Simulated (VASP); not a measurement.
## Geometry relaxation of Hf₃SnS₄ (part 2 of 5)

Continued. System: Hf₃SnS₄ (8 atoms in the cell). Method: Kohn-Sham DFT of a periodic cell, PBE, VASP PAW PBE potentials, recommended, no spin polarisation (VASP 6.6.1); cutoff 520 eV, 7×7×2 k-mesh, Gaussian smearing of 0.15 eV. The structure was built on a prototype by a generator; it need not be a known phase.

Geometry of the input (Å; fractional positions):
```
3.7221  0.0322  0.0408
-1.8332  3.1005  -0.0216
0.1978  -0.0064  17.7801
Hf 0.6787  0.3271  0.0045
Hf 0.3123  0.6567  0.3744
Hf 0.3373  0.6535  0.6316
Sn 0.0165  0.0043  0.4994
S  0.0053  0.0183  0.9205
S  0.3583  0.6815  0.0847
S  0.6745  0.3492  0.2936
S  0.6756  0.3447  0.7045
```

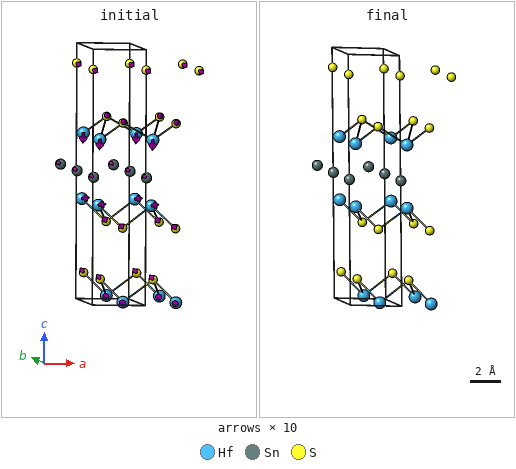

Figure 1. Before (left) and after (right) the relaxation, at one scale (ball-and-stick view of the cell of the calculation, repeated 2 × 2 × 1, seen slightly off an axis). The pink arrows give the displacements (without the part carried along by the change of the cell), magnified 10 times. The energy falls by 31.8 meV per atom in 15 geometry steps. The largest force component goes from 0.98 to 0.022 eV/Å. Hf3 moves most relative to the cell: 0.096 Å. Largest moves by element: Hf 0.096 Å, S 0.057 Å, Sn 0.043 Å. The volume changes by −4.2 %, with a 3.722 → 3.616 Å (−2.9 %), b 3.602 → 3.619 Å (+0.5 %), c 17.781 → 17.421 Å (−2.0 %), α 90.7° → 89.7°, β 88.7° → 90.3°, γ 120.1° → 120.0°. Among the contacts that change: Hf1–S5 2.661 → 2.547 Å, Hf2–S7 2.595 → 2.497 Å, Hf1–S6 2.635 → 2.547 Å, Hf3–S8 2.454 → 2.502 Å. Among the angles that change: Hf3–S8–Hf3 98.1° → 92.5°, S8–Hf3–S8 98.1° → 92.5°, S7–Hf2–S7 88.9° → 92.8°. The space group stays P1 (No. 1). (Atoms are counted from 1 in the order of the input.)

Parts of OUTCAR:
```
SYSTEM = Hf3SnS4
   PREC = Normal
   ENCUT = 520
   EDIFF = 1E-5
   ISMEAR = 0
   LREAL = Auto
   LASPH = .TRUE.
   NELM = 80
   ISIF = 3
   GGA = PE
   IBRION = 2
   NSW = 110
   EDIFFG = -0.03
   ISYM = 0

 ion  position               nearest neighbor table
   1  0.679  0.327  0.005-   6 2.47   5 2.49   6 2.55   5 2.62   6 2.63   5 2.66
   2  0.312  0.657  0.374-   7 2.53   7 2.55   7 2.59   4 2.99   4 3.02   4 3.21
   3  0.337  0.654  0.632-   8 2.45   8 2.48   8 2.51   4 3.10   4 3.18   4 3.20
   4  0.016  0.004  0.499-   2 2.99   2 3.02   3 3.10   3 3.18   3 3.20   2 3.21
   5  0.005  0.018  0.920-   1 2.49   1 2.62   1 2.66
   6  0.358  0.682  0.085-   1 2.47   1 2.55   1 2.63
   7  0.675  0.349  0.294-   2 2.53   2 2.55   2 2.59
   8  0.676  0.345  0.705-   3 2.45   3 2.48   3 2.51

IMPORTANT INFORMATION: All symmetrisations will be switched off!
NOSYMM: (Re-)initialisation of all symmetry stuff for point group C_1.

----------------------------------------------------------------------------------------

                                     Primitive cell

  volume of cell :     206.2108

  direct lattice vectors                    reciprocal lattice vectors
     3.722131200  0.032170470  0.040827120     0.267329309  0.158043568 -0.002917129
    -1.833204640  3.100451700 -0.021555180    -0.002775096  0.320893833  0.000146133
     0.197794080 -0.006386420 17.780092680    -0.000617213  0.000026123  0.056249552

  length of vectors
     3.722494119  3.601930680 17.781193970     0.310565997  0.320905866  0.056252944

  position of ions in fractional coordinates (direct lattice)
     0.678656020  0.327069370  0.004509940
     0.312341760  0.656744440  0.374440660
     0.337276330  0.653522890  0.631564190
     0.016476220  0.004288540  0.499442160
     0.005322620  0.018299360  0.920492850
     0.358279520  0.681525520  0.084725780
     0.674521590  0.349208710  0.293587290
     0.675647020  0.344697390  0.704546410

  ion indices of the primitive-cell ions
   primitive index   ion index
                 1           1
                 2           2
                 3           3
                 4           4
                 5           5
                 6           6
                 7           7
                 8           8

----------------------------------------------------------------------------------------

 KPOINTS: Automatic mesh

Automatic generation of k-mesh.
 Grid dimensions read from file:
 generate k-points for:    7    7    2

 Generating k-lattice:

  Cartesian coordinates                     Fractional coordinates (reciprocal lattice)
     0.038189901  0.022577653 -0.000416733     0.142857143  0.000000000  0.000000000
    -0.000396442  0.045841976  0.000020876    -0.000000000  0.142857143  0.000000000
    -0.000308606  0.000013061  0.028124776     0.000000000 -0.000000000  0.500000000

  Length of vectors
     0.044366571  0.045843695  0.028126472

  Shift w.r.t. Gamma in fractional coordinates (k-lattice)
     0.000000000  0.000000000  0.000000000

 Subroutine IBZKPT returns following result:
 ===========================================

 Found     50 irreducible k-points:

 Following reciprocal coordinates:
            Coordinates               Weight
  0.000000  0.000000  0.000000      1.000000
  0.142857 -0.000000 -0.000000      2.000000
  0.285714  0.000000  0.000000      2.000000
  0.428571 -0.000000  0.000000      2.000000
 -0.000000  0.142857  0.000000      2.000000
  0.142857  0.142857 -0.000000      2.000000
  0.285714  0.142857  0.000000      2.000000
  0.428571  0.142857  0.000000      2.000000
 -0.428571  0.142857  0.000000      2.000000
 -0.285714  0.142857  0.000000      2.000000
 -0.142857  0.142857  0.000000      2.000000
  0.000000  0.285714  0.000000      2.000000
  0.142857  0.285714 -0.000000      2.000000
  0.285714  0.285714  0.000000      2.000000
  0.428571  0.285714 -0.000000      2.000000
 -0.428571  0.285714  0.000000      2.000000
 -0.285714  0.285714  0.000000      2.000000
 -0.142857  0.285714  0.000000      2.000000
  0.000000  0.428571  0.000000      2.000000
  0.142857  0.428571  0.000000      2.000000
  0.285714  0.428571 -0.000000      2.000000
  0.428571  0.428571 -0.000000      2.000000
 -0.428571  0.428571  0.000000      2.000000
 -0.285714  0.428571 -0.000000      2.000000
 [... further k-points ...]
   k-points           NKPTS =     50   k-points in BZ     NKDIM =     50   number of bands    NBANDS=     40
   number of dos      NEDOS =    301   number of ions     NIONS =      8
   total plane-waves  NPLWV =  48000
   dimension x,y,z NGX =    24 NGY =   20 NGZ =  100
   dimension x,y,z NGXF=    48 NGYF=   40 NGZF=  200
   ions per type =               3   1   4
   NGX,Y,Z   is equivalent  to a cutoff of  10.72,  9.23,  9.35 a.u.
   NGXF,Y,Z  is equivalent  to a cutoff of  21.44, 18.46, 18.70 a.u.
 SYSTEM =  Hf3SnS4
   PREC   = normal    normal or accurate (medium, high low for compatibility)
   ISTART =      0    job   : 0-new  1-cont  2-samecut
   ICHARG =      2    charge: 1-file 2-atom 10-const
   ISPIN  =      1    spin polarized calculation?
   LNONCOLLINEAR =      F non collinear calculations
   LSORBIT =      F    spin-orbit coupling
   LASPH  =      T    aspherical Exc in radial PAW
   ENCUT  =  520.0 eV  38.22 Ry    6.18 a.u.   6.92  6.70 33.06*2*pi/ulx,y,z
   NELM   =     80;   NELMIN=  2; NELMDL= -5     # of ELM steps
   EDIFF  = 0.1E-04   stopping-criterion for ELM
   LREAL  =      T    real-space projection
   EDIFFG = -.3E-01   stopping-criterion for IOM
   NSW    =    110    number of steps for IOM
   IBRION =      2    ionic relax: 0-MD 1-quasi-New 2-CG
   NFREE  =      1    steps in history (QN), initial steepest desc. (CG)
   ISIF   =      3    stress and relaxation
   ISYM   =      0    0-nonsym 1-usesym 2-fastsym
   POTIM  = 0.5000    time-step for ionic-motion
   TEBEG  =    0.0;   TEEND  =   0.0 temperature during run
   PSTRESS=    0.0 pullay stress
   NELECT =      68.0000    total number of electrons
   NUPDOWN=      -1.0000    fix difference up-down
   EMIN   =  10.00;   EMAX   =-10.00  energy-range for DOS
   EFERMI =   0.00;   METHOD = LEGACY
   ISMEAR =     0;   SIGMA  =   0.15  broadening in eV -4-tet -1-fermi 0-gaus
   EFERMI_NEDOS =   21; number of points for ismear=-14 and -15
   IALGO  =     68    algorithm
   IMIX   =      4    mixing-type and parameters
     AMIX     =   0.40;   BMIX     =  1.00
     AMIX_MAG =   1.60;   BMIX_MAG =  1.00
  volume/ion in A,a.u.               =      25.78       173.95
  Fermi-wavevector in a.u.,A,eV,Ry     =   1.131030  2.137336 17.404957  1.279228
  Thomas-Fermi vector in A             =   2.267728
   LORBIT       =      0    0 simple, 1 ext, 2 COOP (PROOUT), +10 PAW based schemes
   GGA     = PE    functional components
   LHFCALC =     F    Hartree Fock is set to
   AEXX    =    0.0000 exact exchange contribution
   IVDW    =     0    specifies the selected vdW correction
   LEPSILON=     F    determine dielectric tensor
   LRPA    =     F    only Hartree local field effects (RPA)
 conjugate gradient relaxation of ions
 non-spin polarized calculation
 RMM-DIIS sequential band-by-band and
 Gauss-broadening in eV      SIGMA  =   0.15
  energy-cutoff  :      520.00
  volume of cell :      206.21
 maximum number of plane-waves:      5587
   NGX = 13   NGY = 13   NGZ = 67

--------------------------------------- Ionic step        1  -------------------------------------------

 number of electron      68.0000020 magnetization

 Free energy of the ion-electron system (eV)
  ---------------------------------------------------
  ext. energy  EPLUGINS =         0.00000000
  ---------------------------------------------------
  free energy    TOTEN  =       -59.66958524 eV

  energy without entropy =      -59.59904119  energy(sigma->0) =      -59.63431322

------------------------ aborting loop because EDIFF is reached ----------------------------------------

  FORCE on cell =-STRESS in cart. coord.  units (eV):
  Direction    XX          YY          ZZ          XY          YZ          ZX
  --------------------------------------------------------------------------------------
  -------------------------------------------------------------------------------------
  Total       -4.2557889     -2.1904717     -3.1642105     -1.3406688     -0.2153999     -2.0961618
  in kB      -33.0658228    -17.0191120    -24.5846833    -10.4164746     -1.6735733    -16.2863610
  external PRESSURE =     -24.8898727 kB  Pullay stress =       0.0000000 kB

 VOLUME and BASIS-vectors are now :
 -----------------------------------------------------------------------------
  energy-cutoff  :      520.00
  volume of cell :      206.21
      direct lattice vectors                 reciprocal lattice vectors
     3.722131200  0.032170470  0.040827120     0.267329309  0.158043568 -0.002917129
    -1.833204640  3.100451700 -0.021555180    -0.002775096  0.320893833  0.000146133
     0.197794080 -0.006386420 17.780092680    -0.000617213  0.000026123  0.056249552

 POSITION                                       TOTAL-FORCE (eV/Angst)
 -----------------------------------------------------------------------------------
      1.92735      1.03587      0.10084        -0.083148      0.358265     -0.496857
      0.03269      2.04386      6.65619         0.161381      0.146835     -0.670439
      0.18227      2.03303     11.22895        -0.180264      0.083809     -0.980288
      0.15225      0.01064      8.88071        -0.129600     -0.013916      0.537205
      0.16833      0.05103     16.36627         0.552990     -0.093759      0.356164
      0.10095      2.12402      1.50637        -0.466093     -0.258583      0.128210
      1.92856      1.10253      5.24002         0.039604     -0.129891      0.831978
      2.02230      1.08595     12.54706         0.105129     -0.092761      0.294028
 -----------------------------------------------------------------------------------
    total drift:                                0.002937      0.000302     -0.000942

  FREE ENERGIE OF THE ION-ELECTRON SYSTEM (eV)
  ---------------------------------------------------
  free  energy   TOTEN  =       -59.6695852444 eV

  energy  without entropy=      -59.5990411880  energy(sigma->0) =      -59.63431322

--------------------------------------- Ionic step        2  -------------------------------------------

 number of electron      67.9999998 magnetization

------------------------ aborting loop because EDIFF is reached ----------------------------------------

  FORCE on cell =-STRESS in cart. coord.  units (eV):
  Direction    XX          YY          ZZ          XY          YZ          ZX
  --------------------------------------------------------------------------------------
  -------------------------------------------------------------------------------------
  Total        2.9821451      3.4058026      3.0326066      0.0549248      0.2956315      0.2058092
  in kB       24.5733358     28.0643391     24.9891460      0.4525884      2.4360490      1.6958994
  external PRESSURE =      25.8756070 kB  Pullay stress =       0.0000000 kB

 VOLUME and BASIS-vectors are now :
 -----------------------------------------------------------------------------
  energy-cutoff  :      520.00
  volume of cell :      194.44
      direct lattice vectors                 reciprocal lattice vectors
     3.625830932  0.001600257 -0.007043489     0.275728709  0.162419218  0.000794364
    -1.810951291  3.074345861 -0.001998435    -0.000142399  0.325188941  0.000577756
    -0.031980689 -0.030996307 17.438334551     0.000111353  0.000102869  0.057345313

 POSITION                                       TOTAL-FORCE (eV/Angst)
 -----------------------------------------------------------------------------------
      1.86450      1.02359      0.04973        -0.137701      0.242839      0.037336
     -0.06087      2.01492      6.49427         0.396040      0.220781      0.569900
      0.01130      1.99424     10.96346        -0.153271      0.168302     -0.585908
      0.02959     -0.00292      8.73482        -0.078718     -0.061356     -0.022881
     -0.01747      0.02303     16.06831         0.164142     -0.127825     -0.608951
      0.04026      2.08106      1.47996        -0.039809     -0.098630      0.573783
      1.80532      1.05932      5.15358        -0.311934     -0.232803     -0.538245
      1.80782      1.03449     12.29452         0.161251     -0.111308      0.574966
 -----------------------------------------------------------------------------------
    total drift:                                0.023689     -0.046077     -0.014379

  FREE ENERGIE OF THE ION-ELECTRON SYSTEM (eV)
  ---------------------------------------------------
  free  energy   TOTEN  =       -59.8223438779 eV

  energy  without entropy=      -59.7513307149  energy(sigma->0) =      -59.78683730

--------------------------------------- Ionic step        3  -------------------------------------------

 number of electron      68.0000003 magnetization

------------------------ aborting loop because EDIFF is reached ----------------------------------------

  FORCE on cell =-STRESS in cart. coord.  units (eV):
  Direction    XX          YY          ZZ          XY          YZ          ZX
  --------------------------------------------------------------------------------------
  -------------------------------------------------------------------------------------
  Total        0.8829601      1.7724671      1.2830357     -0.3727718      0.1348744     -0.5164092
  in kB        7.1662366     14.3856082     10.4133094     -3.0254715      1.0946606     -4.1912544
  external PRESSURE =      10.6550514 kB  Pullay stress =       0.0000000 kB

 VOLUME and BASIS-vectors are now :
 -----------------------------------------------------------------------------
  energy-cutoff  :      520.00
  volume of cell :      197.41
      direct lattice vectors                 reciprocal lattice vectors
     3.650397605  0.009398869  0.005168539     0.273527778  0.161277529 -0.000188251
    -1.816628230  3.081005589 -0.006987457    -0.000835070  0.324078020  0.000458353
     0.026635986 -0.024718204 17.525518732    -0.000081000  0.000081647  0.057059890

 POSITION                                       TOTAL-FORCE (eV/Angst)
 -----------------------------------------------------------------------------------
      1.88055      1.02671      0.06280        -0.149597      0.261883     -0.120067
     -0.03699      2.02230      6.53561         0.312346      0.200363      0.225354
      0.05497      2.00414     11.03126        -0.162972      0.145071     -0.714599
      0.06087      0.00054      8.77201        -0.086480     -0.050275      0.145065
      0.02987      0.03016     16.14428         0.300601     -0.109783     -0.324019
      0.05578      2.09204      1.48671        -0.171970     -0.149367      0.439663
      1.83672      1.07034      5.17558        -0.187626     -0.191042     -0.154743
      1.86252      1.04762     12.35892         0.145699     -0.106851      0.503346
 -----------------------------------------------------------------------------------
    total drift:                                0.016553     -0.001542     -0.001597

  FREE ENERGIE OF THE ION-ELECTRON SYSTEM (eV)
  ---------------------------------------------------
  free  energy   TOTEN  =       -59.8459672155 eV

  energy  without entropy=      -59.7751277529  energy(sigma->0) =      -59.81054748

 E-fermi :   4.2762     XC(G=0):  -9.3924

 val. band max:        4.2758269864   @ k =   0.4286   0.4286   0.5000
 cond. band min:       4.2771909455   @ k =  -0.4286   0.1429   0.5000
 fundamental gap:      0.0013639591
 Fermi energy:         4.2761744092
```

(Continued in part 3 of 5.)

The PBE cell relaxation behind this (8 atoms in its input) needed 11 min of wall time on 4 MPI ranks of Intel Xeon Platinum 8488C (Sapphire Rapids). Command: `mpirun -np 4 vasp_std > vasp.out`. The host was shared with other jobs, which can slow a run.

A closer look at the VASP input:

The output of the VASP run above holds a warning:

```
You have a (more or less) 'small supercell' and for smaller cells
it is recommended to use the reciprocal-space projection scheme!
The real-space optimization is not efficient for small cells and it
is also less accurate ...
Therefore, set LREAL=.FALSE. in the INCAR file.
```

LREAL = Auto evaluates the projectors on a real-space grid. That approximation is meant to save time in large cells, and LREAL = .FALSE. avoids its error.

The run was repeated with this line in the INCAR, all else as before:

```
LREAL = .FALSE.
```

The warning no longer appears.

|  | first run | second run |
| --- | --- | --- |
| relaxed length of the first cell vector (Å) | 3.616 | 3.619 |
| relaxed length of the second cell vector (Å) | 3.619 | 3.619 |
| relaxed length of the third cell vector (Å) | 17.421 | 17.419 |

Here the values hardly move, which could only be known by checking.

Both runs used VASP 6.6.1, the later one in a build with local bug fixes. The second took 21 min on one core of an Intel Xeon 6975P-C, on a shared host.
